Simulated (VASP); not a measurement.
# A VASP study of HfS2 (PBE): structure first, properties next, part 7 of 7

Aim: relax HfS2 with PBE, compute its properties on that cell and hold them against experiment. The start is a computed cell from the Materials Project.

VASP 6.6.1; PBE; plane waves and PAW (Hf_pv, S).

Still holding for the runs below: Spin-orbit coupling is off here; with elements this heavy it splits and shifts levels by tenths of an eV or more.

So far, gap on the k-mesh (eV): step 2 (full relaxation (PBE)) 1.28; step 3 (second relaxation) 1.28; step 6 (density of states (PBE)) 1.28; step 7 (zone-centre phonons (PBE)) 1.28; step 8 (response to an electric field (PBE)) 1.29. The relaxed cell has a = 3.647, c = 6.614 Å (conventional setting).

## (9) Optical spectrum (PBE)

LOPTICS sums transitions from filled to empty bands. The mesh is finer than in the run before. NBANDS is raised for it.

INCAR reads:

```
SYSTEM = HfS2
PREC = Accurate
ENCUT = 400
EDIFF = 1E-06
NELM = 100
ISMEAR = 0
SIGMA = 0.05
LREAL = .FALSE.
ALGO = Normal
GGA = PE
NBANDS = 35
LORBIT = 11
LWAVE = .FALSE.
LCHARG = .FALSE.
KPAR = 2
LOPTICS = .TRUE.
NEDOS = 1500
CSHIFT = 0.1
```

POSCAR reads:

```
HfS2
1.0
    3.6470469358      0.0000000000      0.0000000000
   -1.8235234679      3.1584352952      0.0000000000
    0.0000000000      0.0000000000      6.6137491155
Hf S
1 2
Direct
    0.0000000000      0.0000000000      0.0000000000
    0.6666666700      0.3333333300      0.7819322639
    0.3333333300      0.6666666700      0.2180677361
```

KPOINTS reads:

```
Automatic mesh
0
Gamma
9 9 5
0 0 0
```

Potentials, in the order of the species: Hf_pv and S (PBE family, release 64).

Started as:

```
mpirun -np 2 vasp_std
```

Log:

```text
[... set-up lines as in an earlier step ...]
 entering main loop
       N       E                     dE             d eps       ncg     rms          rms(c)
DAV:   1     0.856981828802E+02    0.85698E+02   -0.80548E+03  3516   0.447E+02
DAV:   2    -0.198097847995E+02   -0.10551E+03   -0.99931E+02  4281   0.142E+02
DAV:   3    -0.247503027559E+02   -0.49405E+01   -0.49015E+01  4325   0.255E+01
DAV:   4    -0.248033138194E+02   -0.53011E-01   -0.52997E-01  4138   0.297E+00
DAV:   5    -0.248041517845E+02   -0.83797E-03   -0.83794E-03  4195   0.359E-01    0.483E+01
DAV:   6    -0.230242112959E+02    0.17799E+01   -0.21630E+00  3802   0.519E+00    0.355E+01
DAV:   7    -0.230024952944E+02    0.21716E-01   -0.88483E-01  4011   0.399E+00    0.398E+00
DAV:   8    -0.229307128453E+02    0.71782E-01   -0.21578E-01  3822   0.172E+00    0.136E+00
DAV:   9    -0.229263765434E+02    0.43363E-02   -0.20339E-02  4064   0.605E-01    0.800E-01
DAV:  10    -0.229266302625E+02   -0.25372E-03   -0.42448E-03  3893   0.209E-01    0.243E-01
DAV:  11    -0.229266792692E+02   -0.49007E-04   -0.12939E-04  3872   0.420E-02    0.158E-01
DAV:  12    -0.229266897240E+02   -0.10455E-04   -0.30949E-05  3800   0.224E-02    0.138E-02
DAV:  13    -0.229266921811E+02   -0.24571E-05   -0.45776E-06  4210   0.773E-03    0.116E-02
DAV:  14    -0.229266927902E+02   -0.60906E-06   -0.15875E-06  3736   0.454E-03
   1 F= -.22926693E+02 E0= -.22926693E+02  d E =-.318345E-12
 optical routines
 imaginary and real dielectric function
 recalculating local potential from charge density
 direction            1
 direction            2
 direction            3
```

The job ended after 55 s (2 MPI ranks of AMD EPYC 7R43, shared host; peak memory 0.47 GiB; 1.8 min of CPU time).

Parts of OUTCAR (step 9):

```text
   k-points           NKPTS =     50   k-points in BZ     NKDIM =     50   number of bands    NBANDS=     35

   NELECT =      22.0000    total number of electrons

 E-fermi :   2.2309

 k-point     1 :       0.0000    0.0000    0.0000
  band No.  band energies     occupation
    ...
      7      -0.6003      2.00000
      8      -0.6003      2.00000
      9       1.6302      2.00000
     10       2.0062      2.00000
     11       2.0062      2.00000
     12       4.0891      0.00000
     13       4.0891      0.00000
     14       4.7263      0.00000
     15       7.3347      0.00000
     16       7.6876      0.00000
    ...

  Total       -0.0438359     -0.0438359      0.0386592      0.0000000     -0.0000000      0.0000000
  in kB       -0.9218908     -0.9218908      0.8130227      0.0000000     -0.0000000      0.0000000
  external PRESSURE =      -0.3435863 kB  Pullay stress =       0.0000000 kB

 POSITION                                       TOTAL-FORCE (eV/Angst)
 -----------------------------------------------------------------------------------
      0.00000      0.00000      0.00000         0.000000      0.000000      0.000000
      1.82352      1.05281      5.17150        -0.000000      0.000000     -0.002708
     -0.00000      2.10562      1.44225        -0.000000     -0.000000      0.002708
 -----------------------------------------------------------------------------------
    total drift:                                0.000000      0.000000     -0.000000

  FREE ENERGIE OF THE ION-ELECTRON SYSTEM (eV)
  ---------------------------------------------------
  free  energy   TOTEN  =       -22.9266927902 eV

  energy  without entropy=      -22.9266927902  energy(sigma->0) =      -22.92669279

 plasma frequency squared (from intraband transitions) (eV^2)
  --------------------------------------------------------------------------------------
       0.000       0.000       0.000
       0.000       0.000      -0.000
       0.000      -0.000       0.000

[... 8 parts as in an earlier step ...]

[... 8 further parts left out ...]
```

These are independent-particle spectra without excitons or local fields, and fine structure depends on the mesh and on CSHIFT.

This step gave:

* bands: 35
* irreducible k-points: 50
* Fermi energy: 2.231 eV
* pressure: -0.03436 GPa
* conduction bottom at k: 0, 0.4444, 0.4
* least direct gap at k: 0, 0, 0
* gap on the k-mesh: 1.276 eV
* least direct gap on the k-mesh: 2.083 eV

The imaginary dielectric function has structure finer than the step of the table below, so its rows give means over 2 eV, whole bins alone (the curve runs from 0 to 25.0 eV). Peaks (eV: height): xx 2.5: 24.8, 3.4: 9.01, 5.6: 10.1; zz 2.8: 4.32, 3.9: 4.17, 6.0: 7.76, 7.1: 6.99, 8.6: 8.34, 13.3: 2.82.

The imaginary dielectric function by photon energy; means over each step:

```csv
photon energy (eV),xx,zz
2,7.21,1.67
4,4.37,2.95
6,8.00,5.85
8,4.47,6.55
10,2.98,3.37
12,1.89,1.94
14,1.51,1.84
16,0.722,0.764
18,0.323,0.362
20,0.199,0.210
22,0.108,0.124
```

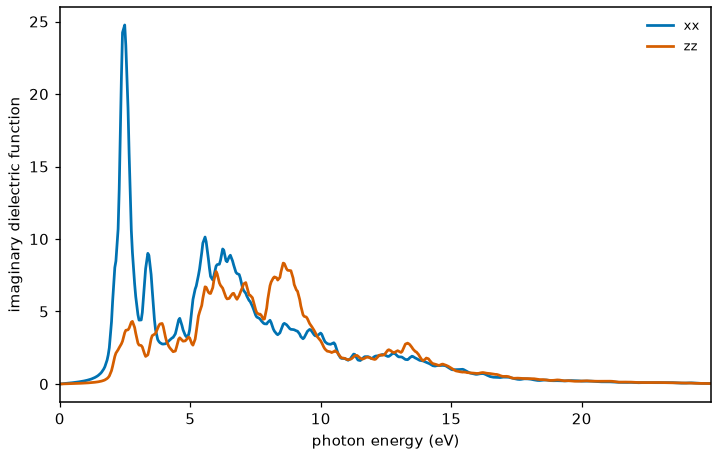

Imaginary dielectric function, plotted against photon energy.

The real dielectric function by photon energy:

```csv
photon energy (eV),xx,zz
0.0,9.78,6.16
2.5,5.39,7.65
5.0,7.44,6.09
7.5,-1.46,1.36
10.0,-1.11,-2.25
12.5,-0.406,0.188
15.0,-0.743,-0.943
17.5,-0.250,-0.258
20.0,0.171,0.183
22.5,0.426,0.405
```

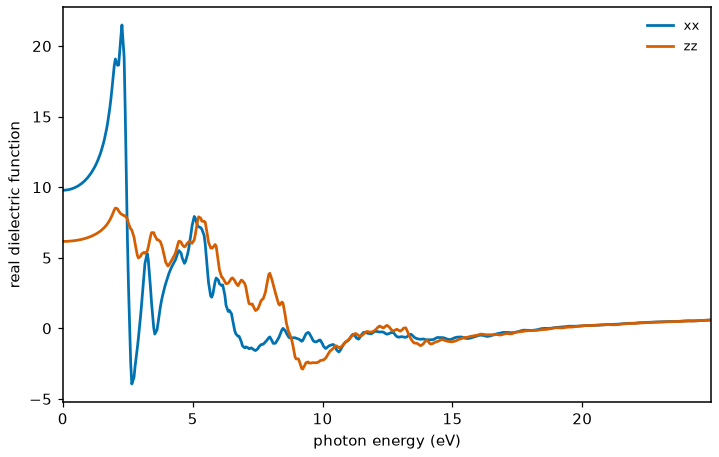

Real dielectric function, plotted against photon energy.

Its static limit, 8.57, stands beside 7.70 from the response with local fields; local fields, the finite band count and the meshes make the difference. The mean of ε2 over directions passes 5 % of its top at 1.73 eV, against a least direct gap of 2.08 eV on this mesh; what lies under the gap is the tail of the broadening by CSHIFT. The indirect gap (1.25 eV in the band run) doesn't show, since phonons are left out.

## (10) Results

| Quantity | Value |
| --- | --- |
| relaxed volume | 25.39 Å³/atom |
| relaxed conventional cell a, b, c | 3.647, 3.647, 6.614 Å; angles 90.0, 90.0, 120.0° |
| space group after relaxing, within 0.02 Å | P-3m1 (No. 164) |
| band gap | 1.25 eV, indirect (least direct gap of that run 2.08 eV) |
| gap among the points of the DOS mesh alone, an upper bound | 1.28 eV |
| highest zone-centre mode | 316 cm⁻¹ |
| strongest peak of ε2, mean over directions | 2.49 eV |
| ε1 at zero frequency, no local fields, mean | 8.57 |

In words: With PBE, HfS2 relaxes to 25.39 Å³/atom in space group P-3m1 (held by the symmetry of the run) and has an indirect gap of 1.25 eV. Zone-centre phonons (PBE): The infrared spectrum is led by the line at 136 cm⁻¹. Zone-centre phonons (PBE): The highest mode in this list at Γ, 316.1 cm⁻¹, is mostly motion of S (100 % of the kinetic energy). Response to an electric field (PBE): The principal values of the electronic dielectric tensor with local fields are 3.54, 9.78 and 9.78. Response to an electric field (PBE): Mean Born effective charge: Hf1 5.18, S2 -2.59 e. Experiment finds a gap of 1.96 eV (pmc:9565717); the computed 1.25 eV is not graded against it, since it lacks spin-orbit coupling or the sample's magnetic order. Spin-orbit coupling is left out, and with elements this heavy it would split and shift bands near the edges, and it can change the kind of a small gap. Modes at Γ alone can't show that the crystal is stable at other wave vectors, and the LO-TO splitting is not included. The bonds form layers, and without a dispersion term the spacing between them, and what depends on it, is unreliable. No search among competing phases was made, and a listed structure need not be the one stable at ambient conditions. All values are for a static lattice at zero temperature.

Comparison with the measured values:

| quantity | measured | PBE |
| --- | --- | --- |
| lattice constant a (Å) | 3.63 | 3.647 (+0.5 %) |
| lattice constant c (Å) | 5.86 | 6.614 (+12.9 %) |
| Raman mode, Eg (in-plane) at Gamma (cm⁻¹) | 260.8 | 252 (-3.4 %) |
| Raman mode, A1g (out-of-plane) at Gamma (cm⁻¹) | 337.4 | 316 (-6.3 %) |

Measured values from pmc:9565717 (2022) and arxiv:2212.05924 (2022).

**Verdict.** The lattice constant a is off by +0.5 %: good agreement. The lattice constant c is off by +12.9 %: a clear miss. The Raman mode is off by -3.4 %: fair agreement. The Raman mode is off by -6.3 %: fair agreement. The grades are ours: good and fair within 0.7 and 1.5 % for the lattice constant a, 0.8 and 2 % for the lattice constant c and 3 and 7 % for the Raman mode. For lattice constants and Raman mode the calculation has a static lattice, without zero-point motion or thermal expansion (measured at up to 300 K). As a rule both would widen the computed cell, so the excess over experiment is if anything larger than shown.

## Going back: LASPH was left off and too coarse a k mesh for the dielectric tensor

The input and log of the run discussed here aren't shown above.

The input of the dielectric run of HfS2 at PBE doesn't set LASPH, which is off by default. Inside the PAW spheres, exchange and correlation then miss part of what the density's non-spherical shape contributes. That usually matters most for d and f shells, such as those of Hf, and VASP doesn't warn of it.

The dielectric tensor of the same run comes from a 7×7×4 mesh. It converges far more slowly with the k mesh than the energy does, because the transitions with the least energy weigh most and often lie in a small part of the zone. VASP doesn't warn of that, so only denser meshes can show it.

The rerun turns LASPH on and has a denser mesh. Changes to INCAR:

```diff
-KPAR = 2
+KPAR = 8
+LASPH = .TRUE.
```

KPOINTS:

```
Automatic mesh
0
Gamma
14 14 8
0 0 0
```

KPAR shares the k points among the ranks. Before and after:

| run | LASPH | k mesh | ε∞ xx | ε∞ zz | wall time |
| --- | --- | --- | --- | --- | --- |
| first run | off | 7×7×4 | 9.778 | 3.536 | 4.4 min |
| the same again | off | 7×7×4 | 9.778 | 3.536 | 64 s |
| test | on | 11×11×6 | 9.001 | 3.531 | 2.6 min |
| rerun | on | 14×14×8 | 8.915 | 3.531 | 4.2 min |

The last two rows agree within 0.087 in ε∞, so these results are converged in these settings to about that. The first run was on 2 MPI ranks of AMD EPYC 7R43 (Zen 3), shared host. The new runs used another build of VASP 6.6.1, on 8 MPI ranks of AMD EPYC (Zen 3) in a virtual machine, shared host.

ε∞ xx goes from 9.778 to 8.915 (-8.8 %). The new values replace the first ones. The other numbers above are still those of the first settings.

[Lines on the potential files, build, host, timing and source positions are cut from VASP's logs without a mark.]

[Logs are printed without paths, hosts, clocks, repeated set-up lines and the standing remarks that a program may print on its own settings, such as how far it seeks lower states.]

[Hosts, paths, dates, database ids (printed as entryN), source tags and the programs' standing remarks are cut or masked in the printed files.]

[A measured line is paired with the nearest computed mode of its activity, which favours agreement.]

[In band tables of VASP the shares of atoms and orbitals are scaled to a sum of 1 inside the atoms' spheres.]
